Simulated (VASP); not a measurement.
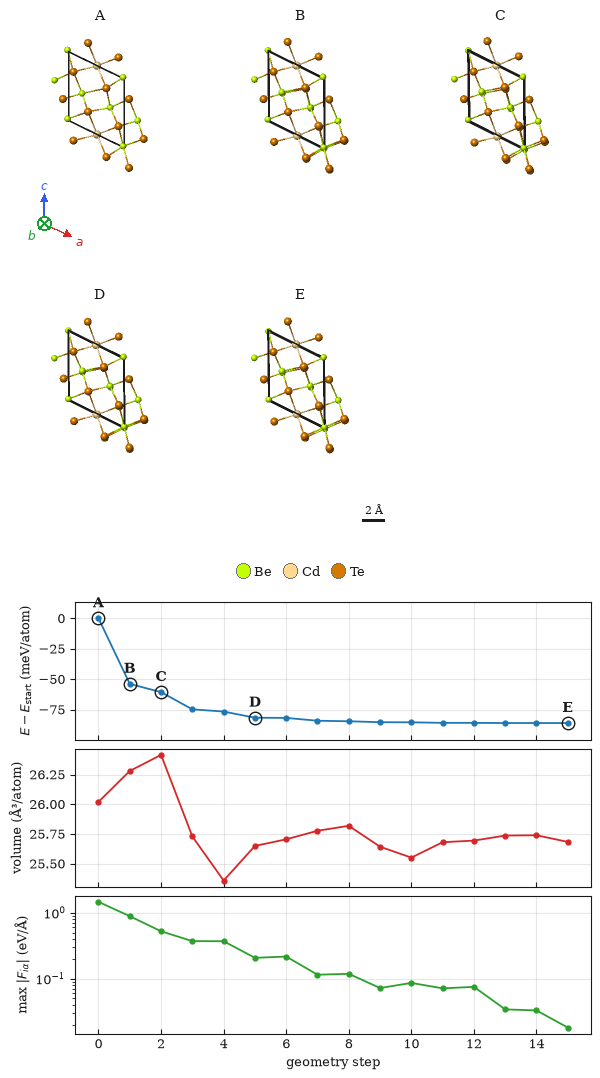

Frames of a relaxation of a crystal of Be3CdTe4 (a generated structure, set up in P1), marked on the history of the run. Style: ball-and-stick. Shown: the cell of the calculation, reduced to other axes, along the b axis. Lengths and directions refer to the drawn axes.

The run lets cell and atoms move.

All numbers below come from Kohn-Sham DFT of a periodic cell, PBE, VASP PAW PBE potentials, recommended (VASP 6.6.1).

Input file:
```
ALGO = Fast ; EDIFF = 1E-5
EDIFFG = -0.03 ; ENCUT = 520
GGA = PE ; IBRION = 2
ISIF = 3 ; ISMEAR = 0
ISYM = 0 ; KPAR = 2
LASPH = T ; LCHARG = F
LREAL = Auto ; LWAVE = F
NELM = 80 ; NSW = 110
PREC = Normal ; SIGMA = 0.05
```

Launched with:
```bash
cat potpaw_PBE.64/Be/POTCAR potpaw_PBE.64/Cd/POTCAR potpaw_PBE.64/Te/POTCAR > POTCAR
mpirun -np 2 vasp_std > vasp.out
```

What happens along the run?

Answer. The atom that moves furthest relative to the cell is a Be atom (0.22 Å along [3 2 −2]). By element the largest moves are Be 0.22 Å, Te 0.21 Å, Cd 0.08 Å. Cell: a 5.900 → 5.922 Å (+0.4 %), b 6.004 → 5.924 Å (−1.3 %), c 7.073 → 7.201 Å (+1.8 %), α 112.2° → 114.3°, β 113.1° → 114.3°, γ 92.3° → 90.0°. Volume −1.3 %. Near-neighbour distances that change, for instance: Be–Te 2.790 → 2.499 Å, Be–Te 2.259 → 2.462 Å, Cd–Te 2.949 → 2.790 Å, Be–Te 2.616 → 2.459 Å. Bond angles that change, for instance: Be–Te–Be 129.0° → 114.6°, Te–Be–Te 95.8° → 106.4°, Te–Be–Te 104.0° → 114.3°. The space group stays P1 (No. 1). After 15 geometry steps the energy has fallen by 86.1 meV per atom. The largest force component goes from 1.5 to 0.018 eV/Å. The pressure goes from 0.44 to 0.04 GPa. From step 0 to 1: a Be atom moves most (0.08 Å), volume +1.0 %, energy −53.8 meV per atom. From step 1 to 2: a Be atom moves most (0.04 Å), volume +0.5 %, energy −6.8 meV per atom. From step 2 to 5: a Te atom moves most (0.10 Å), volume −2.9 %, energy −21.0 meV per atom. From step 5 to 15: a Be atom moves most (0.07 Å), volume +0.1 %, energy −4.4 meV per atom.

| step | E − E(0), meV/atom | largest force component, eV/Å | pressure, GPa | volume, Å³/atom |
| --- | --- | --- | --- | --- |
| 0 | 0.00 | 1.4628 | 0.44 | 26.020 |
| 1 | -53.85 | 0.8867 | -0.83 | 26.280 |
| 2 | -60.64 | 0.5228 | -1.09 | 26.415 |
| 3 | -74.77 | 0.3704 | -0.02 | 25.729 |
| 4 | -76.58 | 0.3690 | 0.75 | 25.358 |
| 5 | -81.66 | 0.2065 | 0.11 | 25.649 |
| 6 | -81.80 | 0.2160 | -0.01 | 25.705 |
| 7 | -84.13 | 0.1144 | -0.16 | 25.777 |
| 8 | -84.57 | 0.1180 | -0.23 | 25.818 |
| 9 | -85.35 | 0.0718 | 0.08 | 25.643 |
| 10 | -85.44 | 0.0858 | 0.28 | 25.551 |
| 11 | -85.88 | 0.0710 | 0.05 | 25.681 |
| 12 | -85.88 | 0.0748 | 0.02 | 25.694 |
| 13 | -86.01 | 0.0340 | -0.08 | 25.737 |
| 14 | -86.01 | 0.0328 | -0.07 | 25.739 |
| 15 | -86.06 | 0.0180 | 0.04 | 25.683 |

The PBE cell relaxation behind this (8 atoms in its input) took 4.8 min (wall time) on 2 MPI ranks of Intel Xeon 6975P-C (Granite Rapids). The host was shared with other jobs, which can slow a run.

A second look at the settings:

The output of the VASP run above holds a warning:

```
You have a (more or less) 'small supercell' and for smaller cells
it is recommended to use the reciprocal-space projection scheme!
The real-space optimization is not efficient for small cells and it
is also less accurate ...
Therefore, set LREAL=.FALSE. in the INCAR file.
```

LREAL = Auto evaluates the projectors on a real-space grid. That approximation is meant to save time in large cells, and LREAL = .FALSE. avoids its error.

So the calculation was run again with this line in the INCAR, all else as before:

```
LREAL = .FALSE.
```

The warning no longer appears.

|  | first run | second run |
| --- | --- | --- |
| relaxed volume per atom (Å³) | 25.68 | 25.68 |
| relaxed length of the second cell vector (Å) | 7.201 | 7.201 |

Here the values hardly move, which could only be known by checking. The table's cell vectors are those of the input file, which needn't be the axes named or drawn above.

Both runs used VASP 6.6.1, the later one in a build with local bug fixes. The second took 11 min on one core of an Intel Xeon 6975P-C, on a shared host.
